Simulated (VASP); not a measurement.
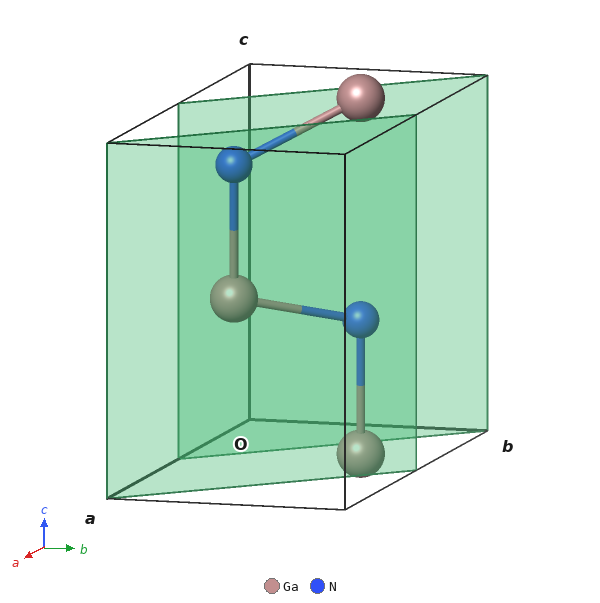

Crystal: GaN, the end point of a relaxation with VASP, VASP Kohn-Sham DFT of a periodic cell, PBE, VASP PAW PBE potentials, recommended. Every member of one family of equally spaced planes, hx + ky + lz = a whole number, that cuts the unit cell is shaded (one member passes through the origin O, touching the cell only at an edge or corner). All values are computed from the atomic coordinates in the standard setting (tolerance 0.002 Å).

a = 3.169 Å, b = 3.169 Å, c = 5.163 Å, α = 90.00°, β = 90.00°, γ = 120.00°.

> Which (hkl) family is drawn?

(2 1 0), in four indices (2 1 −3 0); the opposite sign names the same planes. The member next to the origin meets the axes a at 1/2, b at 1, c never.

> What is the spacing?

d = 1.037 Å.

> Which atoms of the cell lie in these planes (within 0.03 Å)?

No atom.

Timing: the PBE cell relaxation behind this (4 atoms in its input) took 2.5 min of wall time on one MPI rank of Intel Xeon Platinum 8259CL (Skylake/Cascade Lake). Command: `mpirun -np 1 vasp_std > vasp.out`. The host was shared with other jobs, which can slow a run.

Checking the settings:

A setting needs another look in the VASP run above. ENCUT = 350 eV lies below the default cutoff (ENMAX) of the N potential. An incomplete basis shows most in the stress, where it acts as a false pressure (Pulay stress), and so also in a relaxed cell. The usual choice for stresses is about 1.3 times the largest ENMAX.

So the calculation was run again with this line in the INCAR, all else as before:

```
ENCUT = 520
```

|  | first run | second run |
| --- | --- | --- |
| relaxed volume per atom (Å³) | 11.22 | 11.76 |
| relaxed length of the first cell vector (Å) | 3.169 | 3.219 |
| relaxed length of the third cell vector (Å) | 5.163 | 5.244 |
| gap on the k mesh (eV) | 2.00 | 1.71 |

With the change the relaxed volume per atom grows by 0.54 Å³ (4.8 %) and the gap falls by 0.29 eV. As far as this setting goes, the second run's values are the better ones. The other settings and the input cell are as before, and weren't tested.

Both runs used VASP 6.6.1, the later one in a build with local bug fixes that don't change this comparison. The second took 209 s on one core of an Intel Xeon Platinum 8259CL, on a shared host.
